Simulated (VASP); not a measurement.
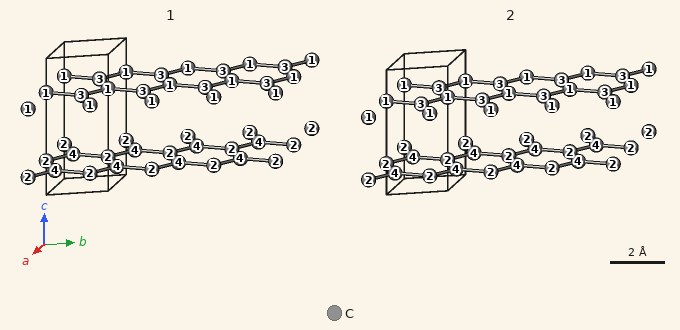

Two geometries of solid C (set up in P6_3/mmc), drawn at one scale. One is the start of a relaxation, the other its converged end. A ball-and-stick model of the cell of the calculation, repeated 2 × 4 × 1 with one cell outlined, seen slightly off an axis.

Computed with Kohn-Sham DFT of a periodic cell, PBE with D3(BJ), VASP PAW PBE potentials, recommended in VASP. (plane-wave cutoff 200 eV; k-point mesh 15 × 15 × 6; occupations gaussian; smearing width 0.02 eV; no spin polarisation)

Q: Which one is relaxed?

A: Structure 2 is the relaxed one. The run lets cell and atoms move. No atom moves by more than 0.005 Å relative to the cell. Cell: a = b 2.364 → 2.338 Å (−1.1 %), c 5.272 → 4.817 Å (−8.6 %). Volume −10.7 %. Near-neighbour distances that change, for instance: C1–C3 1.365 → 1.350 Å. The space group stays P6_3/mmc (No. 194). The energy falls by 117 meV per atom in 9 geometry steps. All forces vanish by symmetry, so only the cell relaxes. Pressure: −34.15 GPa at the start and 0.00 GPa at the end. The volume changes by over a tenth within one run on a fixed set of plane waves, so the end point should be relaxed again from the new cell.

Timing: the PBE+D3(BJ) cell relaxation behind this (4 atoms in its input) needed 17 s on 4 MPI ranks of AMD EPYC 7R13 (Zen 3). Command: `mpirun -np 4 vasp_std > vasp.out`. The host was shared with other jobs.

Refining the calculation:

There is a fault in the input of the VASP run above. ENCUT = 200 eV lies below the default cutoff (ENMAX) of the C potential. An incomplete basis shows most in the stress, where it acts as a false pressure (Pulay stress), and so also in a relaxed cell. The usual choice for stresses is about 1.3 times the largest ENMAX.

So the calculation was run again with this line in the INCAR, all else as before:

```
ENCUT = 520
```

|  | first run | second run |
| --- | --- | --- |
| relaxed volume per atom (Å³) | 5.70 | 8.31 |
| relaxed length of the first cell vector (Å) | 2.338 | 2.465 |
| relaxed length of the third cell vector (Å) | 4.817 | 6.315 |

With the change the relaxed volume per atom grows by 2.61 Å³ (46 %). As far as this setting goes, the second run's values are the better ones. But the second run ends far from its input cell, whose plane waves it kept, so it should be relaxed again from there. The other settings and the input cell are as before, and weren't tested. The table's cell vectors are those of the input file, which needn't be the axes named or drawn above.

Both runs used VASP 6.6.1, the later one in a build with local bug fixes that don't change this comparison. The second took 99 s on one core of an Intel Xeon 6975P-C, on a shared host.
